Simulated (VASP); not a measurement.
## Run report: Ti, geometry relaxation (part 3 of 3)

The same run, continued: Ti (P6₃/mmc, 2 atoms in the cell); Kohn-Sham DFT of a periodic cell, PBE, VASP PAW PBE potentials, recommended, no spin polarisation (VASP 6.6.1); cutoff 250 eV, 18×18×10 k-mesh, Gaussian smearing of 0.1 eV. The structure derives from an entry of the Crystallography Open Database.

Geometry of the input (Å; fractional positions):
```
2.9500  0.0000  0.0000
-1.4750  2.5548  0.0000
0.0000  0.0000  4.6800
Ti 0.3333  0.6667  0.2500
Ti 0.6667  0.3333  0.7500
```

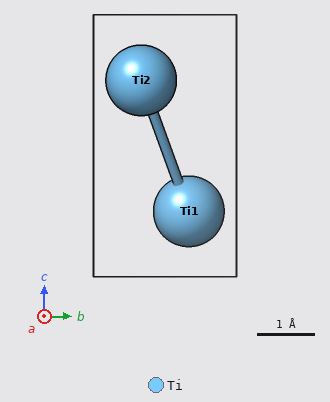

*The geometry at step 3, counting from 0 (ball-and-stick view of the cell of the calculation, along the a axis; atoms are numbered from 1 in the order of the input).*

### Parts of OUTCAR, continued
```
 POSITION                                       TOTAL-FORCE (eV/Angst)
 -----------------------------------------------------------------------------------
     -0.00000      1.68089      1.15510        -0.000000     -0.000000      0.000000
      1.45569      0.84044      3.46529         0.000000      0.000000      0.000000
 -----------------------------------------------------------------------------------
    total drift:                               -0.000009      0.000005     -0.000000

  FREE ENERGIE OF THE ION-ELECTRON SYSTEM (eV)
  ---------------------------------------------------
  free  energy   TOTEN  =       -15.6512516464 eV

  energy  without entropy=      -15.6421554551  energy(sigma->0) =      -15.64670355

--------------------------------------- Ionic step        5  -------------------------------------------

 number of electron      23.9999932 magnetization

------------------------ aborting loop because EDIFF is reached ----------------------------------------

  FORCE on cell =-STRESS in cart. coord.  units (eV):
  Direction    XX          YY          ZZ          XY          YZ          ZX
  --------------------------------------------------------------------------------------
  -------------------------------------------------------------------------------------
  Total       -0.0097227     -0.0097227     -0.0042261     -0.0000000      0.0000000      0.0000000
  in kB       -0.4590767     -0.4590767     -0.1995442     -0.0000000      0.0000000      0.0000000
  external PRESSURE =      -0.3725659 kB  Pullay stress =       0.0000000 kB

 VOLUME and BASIS-vectors are now :
 -----------------------------------------------------------------------------
  energy-cutoff  :      250.00
  volume of cell :       33.93
      direct lattice vectors                 reciprocal lattice vectors
     2.911382818  0.000000000  0.000000000     0.343479392  0.198307919  0.000000000
    -1.455691409  2.521331480  0.000000000    -0.000000000  0.396615839 -0.000000000
    -0.000000000  0.000000000  4.622565612     0.000000000 -0.000000000  0.216330082

 POSITION                                       TOTAL-FORCE (eV/Angst)
 -----------------------------------------------------------------------------------
     -0.00000      1.68089      1.15564         0.000000      0.000000      0.000000
      1.45569      0.84044      3.46692        -0.000000     -0.000000      0.000000
 -----------------------------------------------------------------------------------
    total drift:                               -0.000009      0.000005     -0.000000

  FREE ENERGIE OF THE ION-ELECTRON SYSTEM (eV)
  ---------------------------------------------------
  free  energy   TOTEN  =       -15.6512558767 eV

  energy  without entropy=      -15.6421553390  energy(sigma->0) =      -15.64670561

--------------------------------------- Ionic step        6  -------------------------------------------

 number of electron      23.9999932 magnetization

------------------------ aborting loop because EDIFF is reached ----------------------------------------

  FORCE on cell =-STRESS in cart. coord.  units (eV):
  Direction    XX          YY          ZZ          XY          YZ          ZX
  --------------------------------------------------------------------------------------
  -------------------------------------------------------------------------------------
  Total       -0.0085308     -0.0085308     -0.0005415      0.0000000     -0.0000000      0.0000000
  in kB       -0.4028287     -0.4028287     -0.0255688      0.0000000     -0.0000000      0.0000000
  external PRESSURE =      -0.2770754 kB  Pullay stress =       0.0000000 kB

 VOLUME and BASIS-vectors are now :
 -----------------------------------------------------------------------------
  energy-cutoff  :      250.00
  volume of cell :       33.93
      direct lattice vectors                 reciprocal lattice vectors
     2.911382448  0.000000000  0.000000000     0.343479436  0.198307945  0.000000000
    -1.455691224  2.521331159 -0.000000000    -0.000000000  0.396615889 -0.000000000
    -0.000000000  0.000000000  4.622213661    -0.000000000  0.000000000  0.216346555

 POSITION                                       TOTAL-FORCE (eV/Angst)
 -----------------------------------------------------------------------------------
     -0.00000      1.68089      1.15555        -0.000000      0.000000      0.000000
      1.45569      0.84044      3.46666         0.000000      0.000000      0.000000
 -----------------------------------------------------------------------------------
    total drift:                               -0.000009      0.000005     -0.000000

  FREE ENERGIE OF THE ION-ELECTRON SYSTEM (eV)
  ---------------------------------------------------
  free  energy   TOTEN  =       -15.6512559072 eV

  energy  without entropy=      -15.6421561280  energy(sigma->0) =      -15.64670602

--------------------------------------- Ionic step        7  -------------------------------------------

 number of electron      23.9999932 magnetization

 Free energy of the ion-electron system (eV)
  ---------------------------------------------------
  ext. energy  EPLUGINS =         0.00000000
  ---------------------------------------------------
  free energy    TOTEN  =       -15.65125699 eV

  energy without entropy =      -15.64215929  energy(sigma->0) =      -15.64670814

 E-fermi :   8.6195     XC(G=0): -11.6128

 val. band max:        8.6169902335   @ k =   0.0556  -0.0000   0.5000
 cond. band min:       8.6469496492   @ k =   0.1111   0.0556   0.4000
 fundamental gap:      0.0299594157
 Fermi energy:         8.6195136697

 k-point     1 :       0.0000    0.0000    0.0000
  band No.  band energies     occupation
      1     -48.1820      2.00000
      2     -48.0318      2.00000
      3     -24.8241      2.00000
      4     -24.1288      2.00000
      5     -24.1288      2.00000
      6     -24.0614      2.00000
      7     -24.0222      2.00000
      8     -24.0222      2.00000
      9       2.4303      2.00000
     10       5.8836      2.00000
     11       9.3996      0.00000
     12       9.3996      0.00000
     13       9.4155      0.00000
     14       9.4956      0.00000
     15       9.9084      0.00000
     16       9.9084      0.00000

 k-point     2 :       0.0556   -0.0000    0.0000
  band No.  band energies     occupation
      1     -48.1786      2.00000
      2     -48.0303      2.00000
      3     -24.8168      2.00000
      4     -24.1442      2.00000
      5     -24.1340      2.00000
      6     -24.0644      2.00000
      7     -24.0382      2.00000
      8     -24.0242      2.00000
      9       2.5195      2.00000
     10       5.9547      2.00000
     11       9.2004      0.00000
     12       9.2348      0.00000
     13       9.4634      0.00000
     14       9.6578      0.00000
     15       9.8625      0.00000
     16       9.9652      0.00000

 k-point     3 :       0.1111   -0.0000    0.0000
  band No.  band energies     occupation
      1     -48.1684      2.00000
      2     -48.0261      2.00000
      3     -24.7952      2.00000
      4     -24.1887      2.00000
      5     -24.1486      2.00000
      6     -24.0838      2.00000
      7     -24.0736      2.00000
      8     -24.0301      2.00000
      9       2.7844      2.00000
     10       6.1555      2.00000
     11       8.8154      0.00560
     12       8.9100      0.00004
     13       9.6516      0.00000
     14       9.7101      0.00000
     15       9.8906      0.00000
     16      10.1012      0.00000

 k-point     4 :       0.1667    0.0000    0.0000
  band No.  band energies     occupation
      1     -48.1530      2.00000
      2     -48.0198      2.00000
      3     -24.7606      2.00000
      4     -24.2571      2.00000
      5     -24.1703      2.00000
      6     -24.1525      2.00000
      7     -24.0891      2.00000
      8     -24.0398      2.00000
      9       3.2003      2.00000
     10       6.4422      2.00000
     11       8.3334      1.99995
     12       8.5857      1.36721
     13       9.5369      0.00000
     14       9.9138      0.00000
     15       9.9470      0.00000
     16       9.9545      0.00000

 k-point     5 :       0.2222   -0.0000    0.0000
  band No.  band energies     occupation
      1     -48.1332      2.00000
      2     -48.0132      2.00000
      3     -24.7155      2.00000
      4     -24.3416      2.00000
      5     -24.2346      2.00000
      6     -24.1961      2.00000
      7     -24.1107      2.00000
      8     -24.0522      2.00000
      9       3.7472      2.00000
     10       6.7287      2.00000
     11       7.8701      2.00000
     12       8.2888      2.00000
     13       9.3818      0.00000
     14       9.7109      0.00000
     15       9.7790      0.00000
     16      10.3516      0.00000

 [... the levels of 18 k-points are left out ...]

 k-point    24 :       0.3889    0.1111    0.0000
  band No.  band energies     occupation
      1     -48.0508      2.00000
      2     -48.0013      2.00000
      3     -24.6142      2.00000
      4     -24.4941      2.00000
      5     -24.4879      2.00000
      6     -24.3102      2.00000
      7     -24.2468      2.00000
      8     -24.1371      2.00000
      9       6.2501      2.00000
     10       6.6937      2.00000
     11       6.7860      2.00000
     12       7.8477      2.00000
     13       8.9910      0.00000
     14       9.2562      0.00000
     15       9.8037      0.00000
     16      11.8206      0.00000

 [... further k-points ...]

------------------------ aborting loop because EDIFF is reached ----------------------------------------

  FORCE on cell =-STRESS in cart. coord.  units (eV):
  Direction    XX          YY          ZZ          XY          YZ          ZX
  --------------------------------------------------------------------------------------
  -------------------------------------------------------------------------------------
  Total        0.0025858      0.0025858     -0.0003939      0.0000000      0.0000000     -0.0000000
  in kB        0.1221288      0.1221288     -0.0186065      0.0000000      0.0000000     -0.0000000
  external PRESSURE =       0.0752170 kB  Pullay stress =       0.0000000 kB

 VOLUME and BASIS-vectors are now :
 -----------------------------------------------------------------------------
  energy-cutoff  :      250.00
  volume of cell :       33.92
      direct lattice vectors                 reciprocal lattice vectors
     2.910870625  0.000000000 -0.000000000     0.343539830  0.198342813  0.000000000
    -1.455435312  2.520887907 -0.000000000    -0.000000000  0.396685627  0.000000000
    -0.000000000 -0.000000000  4.622844030    -0.000000000  0.000000000  0.216317054

 POSITION                                       TOTAL-FORCE (eV/Angst)
 -----------------------------------------------------------------------------------
     -0.00000      1.68059      1.15571        -0.000000      0.000000      0.000000
      1.45544      0.84030      3.46713         0.000000     -0.000000      0.000000
 -----------------------------------------------------------------------------------
    total drift:                               -0.000009      0.000005     -0.000000

  FREE ENERGIE OF THE ION-ELECTRON SYSTEM (eV)
  ---------------------------------------------------
  free  energy   TOTEN  =       -15.6512569926 eV

  energy  without entropy=      -15.6421592931  energy(sigma->0) =      -15.64670814

 reached required accuracy - stopping structural energy minimisation
```

### CONTCAR
```
Ti
   1.00000000000000
     2.9108706249366394    0.0000000000000000   -0.0000000000000000
    -1.4554353124683197    2.5208879072072268   -0.0000000000000000
    -0.0000000000000000   -0.0000000000000000    4.6228440298562390
  Ti
     2
Direct
     0.3333333300000021    0.6666666699999979    0.2500000000000000
     0.6666666699999979    0.3333333300000021    0.7500000000000000

  0.00000000E+00  0.00000000E+00  0.00000000E+00
  0.00000000E+00  0.00000000E+00  0.00000000E+00
```

### Trajectory as extended XYZ (Å, eV, eV/Å), 7 frames, from step=0 to step=6
```
2
Lattice="2.9500 0.0000 0.0000 -1.4750 2.5548 0.0000 0.0000 0.0000 4.6800" Properties=species:S:1:pos:R:3:forces:R:3 step=0 energy=-15.62645
Ti    0.0000    1.7032    1.1700    0.0000   0.0000   0.0000
Ti    1.4750    0.8516    3.5100    0.0000   0.0000   0.0000
2
Lattice="2.8581 0.0000 0.0000 -1.4290 2.4752 -0.0000 0.0000 0.0000 4.5381" Properties=species:S:1:pos:R:3:forces:R:3 step=1 energy=-15.60224
Ti    0.0000    1.6501    1.1345    0.0000   0.0000   0.0000
Ti    1.4290    0.8251    3.4036    0.0000   0.0000   0.0000
2
Lattice="2.9121 0.0000 0.0000 -1.4561 2.5220 -0.0000 0.0000 0.0000 4.6216" Properties=species:S:1:pos:R:3:forces:R:3 step=2 energy=-15.65125
Ti    0.0000    1.6813    1.1554    0.0000   0.0000   0.0000
Ti    1.4561    0.8407    3.4662    0.0000   0.0000   0.0000
2
Lattice="2.9114 0.0000 0.0000 -1.4557 2.5213 -0.0000 0.0000 0.0000 4.6204" Properties=species:S:1:pos:R:3:forces:R:3 step=3 energy=-15.65125
Ti    0.0000    1.6809    1.1551    0.0000   0.0000   0.0000
Ti    1.4557    0.8404    3.4653    0.0000   0.0000   0.0000
2
Lattice="2.9114 0.0000 0.0000 -1.4557 2.5213 0.0000 -0.0000 0.0000 4.6226" Properties=species:S:1:pos:R:3:forces:R:3 step=4 energy=-15.65126
Ti    0.0000    1.6809    1.1556    0.0000   0.0000   0.0000
Ti    1.4557    0.8404    3.4669    0.0000   0.0000   0.0000
2
Lattice="2.9114 0.0000 0.0000 -1.4557 2.5213 -0.0000 -0.0000 0.0000 4.6222" Properties=species:S:1:pos:R:3:forces:R:3 step=5 energy=-15.65126
Ti    0.0000    1.6809    1.1556    0.0000   0.0000   0.0000
Ti    1.4557    0.8404    3.4667    0.0000   0.0000   0.0000
2
Lattice="2.9109 0.0000 -0.0000 -1.4554 2.5209 -0.0000 -0.0000 -0.0000 4.6228" Properties=species:S:1:pos:R:3:forces:R:3 step=6 energy=-15.65126
Ti    0.0000    1.6806    1.1557    0.0000   0.0000   0.0000
Ti    1.4554    0.8403    3.4671    0.0000   0.0000   0.0000
```

### Key numbers

| quantity | value |
| --- | --- |
| outcome | converged |
| space group (tolerance 0.01 Å) | P6₃/mmc (194) |
| electrons treated | 24 |
| free energy | −15.6513 eV |
| Fermi energy | 8.620 eV |
| gap on the k-point mesh | none (metallic) |
| pressure | 0.01 GPa |
| final volume | 33.92 Å³ |
| largest force (length of the vector) at the end | under 0.001 eV/Å |
| final cell | a = 2.911 Å, b = 2.911 Å, c = 4.623 Å, α = 90.00°, β = 90.00°, γ = 120.00° |
| wall time | 2.6 min |
| peak memory | 0.15 GiB |

Hardware: one MPI rank of Intel Xeon Platinum 8259CL (Skylake/Cascade Lake). The host was shared with other jobs.

Checking the settings:

A setting needs another look in the VASP run above. ENCUT = 250 eV lies below the default cutoff (ENMAX) of the Ti_sv potential. An incomplete basis shows most in the stress, where it acts as a false pressure (Pulay stress), and so also in a relaxed cell. The usual choice for stresses is about 1.3 times the largest ENMAX.

The run was repeated with this line in the INCAR, all else as before:

```
ENCUT = 360
```

|  | first run | second run |
| --- | --- | --- |
| relaxed volume per atom (Å³) | 16.96 | 17.22 |
| relaxed length of the first cell vector (Å) | 2.911 | 2.929 |
| relaxed length of the third cell vector (Å) | 4.623 | 4.636 |

With the change the relaxed volume per atom grows by 0.26 Å³ (1.5 %). As far as this setting goes, the second run's values are the better ones. The other settings and the input cell are as before, and weren't tested.

Both runs used VASP 6.6.1, the later one in a build with local bug fixes that don't change this comparison. The second took 120 s on one core of an Intel Xeon 6975P-C, on a shared host.

Launch command:

```sh
cat potpaw_PBE.64/Ti_sv/POTCAR > POTCAR
mpirun -np 1 vasp_std > vasp.out
```
